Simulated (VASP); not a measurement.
## Geometry relaxation of AlFe (part 2 of 2)

AlFe (Pm-3m, 2 atoms in the cell); Kohn-Sham DFT of a periodic cell, PBE, VASP PAW PBE potentials, recommended, no spin polarisation (VASP 6.6.1); cutoff 230 eV, 14×14×14 k-mesh, methfessel-paxton of 0.1 eV. The structure was built on a prototype by a generator; it need not be a known phase.

Geometry of the input (Å; fractional positions):
```
2.8400  0.0000  0.0000
0.0000  2.8400  0.0000
0.0000  0.0000  2.8400
Fe 0.0000  0.0000  0.0000
Al 0.5000  0.5000  0.5000
```

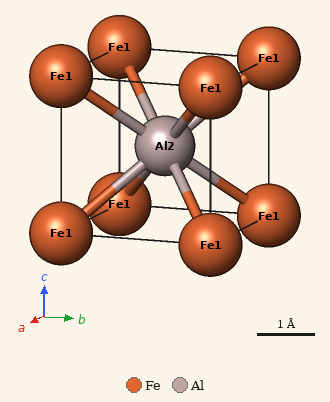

The geometry at step 2, counting from 0 (ball-and-stick view of the cell of the calculation, seen slightly off an axis; atoms are numbered from 1 in the order of the input).

Parts of OUTCAR, continued:
```
--------------------------------------- Ionic step        1  -------------------------------------------

 number of electron      11.0000017 magnetization

 Free energy of the ion-electron system (eV)
  ---------------------------------------------------
  ext. energy  EPLUGINS =         0.00000000
  ---------------------------------------------------
  free energy    TOTEN  =       -12.51819329 eV

  energy without entropy =      -12.51806580  energy(sigma->0) =      -12.51815079

------------------------ aborting loop because EDIFF is reached ----------------------------------------

  FORCE on cell =-STRESS in cart. coord.  units (eV):
  Direction    XX          YY          ZZ          XY          YZ          ZX
  --------------------------------------------------------------------------------------
  -------------------------------------------------------------------------------------
  Total       -0.9039923     -0.9039923     -0.9039923     -0.0000000     -0.0000000      0.0000000
  in kB      -63.2295819    -63.2295819    -63.2295819     -0.0000000     -0.0000000      0.0000000
  external PRESSURE =     -63.2295819 kB  Pullay stress =       0.0000000 kB

 VOLUME and BASIS-vectors are now :
 -----------------------------------------------------------------------------
  energy-cutoff  :      230.00
  volume of cell :       22.91
      direct lattice vectors                 reciprocal lattice vectors
     2.840000000  0.000000000  0.000000000     0.352112676  0.000000000  0.000000000
     0.000000000  2.840000000  0.000000000     0.000000000  0.352112676  0.000000000
     0.000000000  0.000000000  2.840000000     0.000000000  0.000000000  0.352112676

 POSITION                                       TOTAL-FORCE (eV/Angst)
 -----------------------------------------------------------------------------------
      0.00000      0.00000      0.00000         0.000000      0.000000      0.000000
      1.42000      1.42000      1.42000         0.000000      0.000000      0.000000
 -----------------------------------------------------------------------------------
    total drift:                               -0.000000     -0.000000     -0.000000

  FREE ENERGIE OF THE ION-ELECTRON SYSTEM (eV)
  ---------------------------------------------------
  free  energy   TOTEN  =       -12.5181932939 eV

  energy  without entropy=      -12.5180657959  energy(sigma->0) =      -12.51815079

--------------------------------------- Ionic step        2  -------------------------------------------

 number of electron      11.0000063 magnetization

------------------------ aborting loop because EDIFF is reached ----------------------------------------

  FORCE on cell =-STRESS in cart. coord.  units (eV):
  Direction    XX          YY          ZZ          XY          YZ          ZX
  --------------------------------------------------------------------------------------
  -------------------------------------------------------------------------------------
  Total        1.8045282      1.8045282      1.8045282     -0.0000000      0.0000000     -0.0000000
  in kB      134.8477107    134.8477107    134.8477107     -0.0000000      0.0000000     -0.0000000
  external PRESSURE =     134.8477107 kB  Pullay stress =       0.0000000 kB

 VOLUME and BASIS-vectors are now :
 -----------------------------------------------------------------------------
  energy-cutoff  :      230.00
  volume of cell :       21.44
      direct lattice vectors                 reciprocal lattice vectors
     2.778072395  0.000000000  0.000000000     0.359961822  0.000000000 -0.000000000
    -0.000000000  2.778072395 -0.000000000    -0.000000000  0.359961822  0.000000000
     0.000000000 -0.000000000  2.778072395    -0.000000000  0.000000000  0.359961822

 POSITION                                       TOTAL-FORCE (eV/Angst)
 -----------------------------------------------------------------------------------
      0.00000      0.00000      0.00000        -0.000000      0.000000      0.000000
      1.38904      1.38904      1.38904         0.000000     -0.000000      0.000000
 -----------------------------------------------------------------------------------
    total drift:                               -0.000000     -0.000000     -0.000000

  FREE ENERGIE OF THE ION-ELECTRON SYSTEM (eV)
  ---------------------------------------------------
  free  energy   TOTEN  =       -12.4888610144 eV

  energy  without entropy=      -12.4888284520  energy(sigma->0) =      -12.48885016

--------------------------------------- Ionic step        3  -------------------------------------------

 number of electron      11.0000056 magnetization

------------------------ aborting loop because EDIFF is reached ----------------------------------------

  FORCE on cell =-STRESS in cart. coord.  units (eV):
  Direction    XX          YY          ZZ          XY          YZ          ZX
  --------------------------------------------------------------------------------------
  -------------------------------------------------------------------------------------
  Total       -0.0116288     -0.0116288     -0.0116288     -0.0000000      0.0000000     -0.0000000
  in kB       -0.8314472     -0.8314472     -0.8314472     -0.0000000      0.0000000     -0.0000000
  external PRESSURE =      -0.8314472 kB  Pullay stress =       0.0000000 kB

 VOLUME and BASIS-vectors are now :
 -----------------------------------------------------------------------------
  energy-cutoff  :      230.00
  volume of cell :       22.41
      direct lattice vectors                 reciprocal lattice vectors
     2.819273842  0.000000000  0.000000000     0.354701266  0.000000000 -0.000000000
    -0.000000000  2.819273842 -0.000000000    -0.000000000  0.354701266  0.000000000
     0.000000000 -0.000000000  2.819273842    -0.000000000  0.000000000  0.354701266

 POSITION                                       TOTAL-FORCE (eV/Angst)
 -----------------------------------------------------------------------------------
      0.00000      0.00000      0.00000        -0.000000      0.000000      0.000000
      1.40964      1.40964      1.40964         0.000000     -0.000000      0.000000
 -----------------------------------------------------------------------------------
    total drift:                               -0.000000     -0.000000     -0.000000

  FREE ENERGIE OF THE ION-ELECTRON SYSTEM (eV)
  ---------------------------------------------------
  free  energy   TOTEN  =       -12.5283707197 eV

  energy  without entropy=      -12.5282847169  energy(sigma->0) =      -12.52834205

--------------------------------------- Ionic step        4  -------------------------------------------

 number of electron      11.0000057 magnetization

 Free energy of the ion-electron system (eV)
  ---------------------------------------------------
  ext. energy  EPLUGINS =         0.00000000
  ---------------------------------------------------
  free energy    TOTEN  =       -12.52837220 eV

  energy without entropy =      -12.52828712  energy(sigma->0) =      -12.52834384

 E-fermi :   8.4857     XC(G=0): -12.4259

 val. band max:        8.4832026768   @ k =   0.2857   0.1429   0.0714
 cond. band min:       8.4892836901   @ k =   0.5000   0.4286   0.3571
 fundamental gap:      0.0060810133
 Fermi energy:         8.4857481262

 k-point     1 :       0.0000    0.0000    0.0000
  band No.  band energies     occupation
      1      -2.1019      2.00000
      2       6.0979      2.00000
      3       6.0979      2.00000
      4       8.6722     -0.02417
      5       8.6722     -0.02417
      6       8.6722     -0.02417
      7      15.3733      0.00000
      8      15.3733      0.00000
      9      15.3733      0.00000

 k-point     2 :       0.0714    0.0000    0.0000
  band No.  band energies     occupation
      1      -2.0019      2.00000
      2       6.0891      2.00000
      3       6.1303      2.00000
      4       8.6079     -0.07091
      5       8.6079     -0.07091
      6       8.6793     -0.01961
      7      14.5106      0.00000
      8      15.5224      0.00000
      9      15.5224      0.00000

 k-point     3 :       0.1429    0.0000    0.0000
  band No.  band energies     occupation
      1      -1.7041      2.00000
      2       6.0242      2.00000
      3       6.2210      2.00000
      4       8.4377      1.71870
      5       8.4377      1.71862
      6       8.7093     -0.00695
      7      13.0386      0.00000
      8      15.9495      0.00000
      9      15.9495      0.00000

 k-point     4 :       0.2143    0.0000    0.0000
  band No.  band energies     occupation
      1      -1.2148      2.00000
      2       5.8220      2.00000
      3       6.3485      2.00000
      4       8.1989      2.00038
      5       8.1989      2.00038
      6       8.7362     -0.00226
      7      11.6882      0.00000
      8      16.6044      0.00000
      9      16.6044      0.00000

 k-point     5 :       0.2857    0.0000    0.0000
  band No.  band energies     occupation
      1      -0.5447      2.00000
      2       5.3442      2.00000
      3       6.5074      2.00000
      4       7.9699      2.00000
      5       7.9699      2.00000
      6       8.7680     -0.00049
      7      10.7177      0.00000
      8      17.4381      0.00000
      9      17.4381      0.00000

 [... the levels of 18 k-points are left out ...]

 k-point    24 :       0.3571    0.2143    0.0000
  band No.  band energies     occupation
      1       1.0596      2.00000
      2       4.9874      2.00000
      3       6.6261      2.00000
      4       7.4264      2.00000
      5       7.8455      2.00000
      6       8.3637      2.07091
      7      10.3375     -0.00000
      8      14.1646      0.00000
      9      17.9105      0.00000

 [... further k-points ...]

------------------------ aborting loop because EDIFF is reached ----------------------------------------

  FORCE on cell =-STRESS in cart. coord.  units (eV):
  Direction    XX          YY          ZZ          XY          YZ          ZX
  --------------------------------------------------------------------------------------
  -------------------------------------------------------------------------------------
  Total        0.0059648      0.0059648      0.0059648     -0.0000000     -0.0000000      0.0000000
  in kB        0.4266675      0.4266675      0.4266675     -0.0000000     -0.0000000      0.0000000
  external PRESSURE =       0.4266675 kB  Pullay stress =       0.0000000 kB

 VOLUME and BASIS-vectors are now :
 -----------------------------------------------------------------------------
  energy-cutoff  :      230.00
  volume of cell :       22.40
      direct lattice vectors                 reciprocal lattice vectors
     2.818859319  0.000000000  0.000000000     0.354753426  0.000000000 -0.000000000
    -0.000000000  2.818859319 -0.000000000    -0.000000000  0.354753426  0.000000000
     0.000000000 -0.000000000  2.818859319    -0.000000000  0.000000000  0.354753426

 POSITION                                       TOTAL-FORCE (eV/Angst)
 -----------------------------------------------------------------------------------
      0.00000      0.00000      0.00000        -0.000000      0.000000      0.000000
      1.40943      1.40943      1.40943         0.000000     -0.000000      0.000000
 -----------------------------------------------------------------------------------
    total drift:                               -0.000000     -0.000000     -0.000000

  FREE ENERGIE OF THE ION-ELECTRON SYSTEM (eV)
  ---------------------------------------------------
  free  energy   TOTEN  =       -12.5283722028 eV

  energy  without entropy=      -12.5282871218  energy(sigma->0) =      -12.52834384

 reached required accuracy - stopping structural energy minimisation
```

CONTCAR:
```
AlFe
   1.00000000000000
     2.8188593187671791    0.0000000000000000    0.0000000000000000
    -0.0000000000000000    2.8188593187671791   -0.0000000000000000
     0.0000000000000000   -0.0000000000000000    2.8188593187671791
  Fe              Al
     1     1
Direct
     0.0000000000000000    0.0000000000000000    0.0000000000000000
     0.5000000000000000    0.5000000000000000    0.5000000000000000

  0.00000000E+00  0.00000000E+00  0.00000000E+00
  0.00000000E+00  0.00000000E+00  0.00000000E+00
```

Trajectory as extended XYZ (Å, eV, eV/Å), 4 frames, from step=0 to step=3:
```
2
Lattice="2.8400 0.0000 0.0000 0.0000 2.8400 0.0000 0.0000 0.0000 2.8400" Properties=species:S:1:pos:R:3:forces:R:3 step=0 energy=-12.51819
Fe    0.0000    0.0000    0.0000    0.0000   0.0000   0.0000
Al    1.4200    1.4200    1.4200    0.0000   0.0000   0.0000
2
Lattice="2.7781 0.0000 0.0000 -0.0000 2.7781 -0.0000 0.0000 -0.0000 2.7781" Properties=species:S:1:pos:R:3:forces:R:3 step=1 energy=-12.48886
Fe    0.0000    0.0000    0.0000    0.0000   0.0000   0.0000
Al    1.3890    1.3890    1.3890    0.0000   0.0000   0.0000
2
Lattice="2.8193 0.0000 0.0000 -0.0000 2.8193 -0.0000 0.0000 -0.0000 2.8193" Properties=species:S:1:pos:R:3:forces:R:3 step=2 energy=-12.52837
Fe    0.0000    0.0000    0.0000    0.0000   0.0000   0.0000
Al    1.4096    1.4096    1.4096    0.0000   0.0000   0.0000
2
Lattice="2.8189 0.0000 0.0000 -0.0000 2.8189 -0.0000 0.0000 -0.0000 2.8189" Properties=species:S:1:pos:R:3:forces:R:3 step=3 energy=-12.52837
Fe    0.0000    0.0000    0.0000    0.0000   0.0000   0.0000
Al    1.4094    1.4094    1.4094    0.0000   0.0000   0.0000
```

Summary:

```csv
quantity,value
outcome,converged
space group (tolerance 0.01 Å),Pm-3m (221)
electrons treated,11
free energy,−12.5284 eV
Fermi energy,8.486 eV
gap on the k-point mesh,none (metallic)
pressure,0.04 GPa
final volume,22.40 Å³
largest force (length of the vector) at the end,under 0.001 eV/Å
final cell,"a = 2.819 Å, b = 2.819 Å, c = 2.819 Å, α = 90.00°, β = 90.00°, γ = 90.00°"
hardware,"1 thread of Intel Xeon (Granite Rapids), 64 GiB of memory available, shared host"
wall time,6.3 s
peak memory,0.12 GiB
```

Notes:

The run has no spin polarisation, so a magnetic state may lie lower.

Checking the settings:

There is a fault in the input of the VASP run above. ENCUT = 230 eV lies below the default cutoff (ENMAX) of the Fe potential. An incomplete basis shows most in the stress, where it acts as a false pressure (Pulay stress), and so also in a relaxed cell. The usual choice for stresses is about 1.3 times the largest ENMAX.

So the calculation was run again with this line in the INCAR, and nothing else changed:

```
ENCUT = 360
```

|  | first run | second run |
| --- | --- | --- |
| relaxed volume per atom (Å³) | 11.20 | 11.78 |
| relaxed length of the first cell vector (Å) | 2.819 | 2.867 |

With the change the relaxed volume per atom grows by 0.58 Å³ (5.2 %). As far as this setting goes, the second run's values are the better ones. The other settings and the input cell are as before, and weren't tested.

Both runs used VASP 6.6.1, the later one in a build with local bug fixes that don't change this comparison. The second took 14 s on one core of an Intel Xeon 6975P-C, on a shared host.

Launch command:

```sh
cat potpaw_PBE.64/Fe/POTCAR potpaw_PBE.64/Al/POTCAR > POTCAR
mpirun -np 1 vasp_std > vasp.out
```
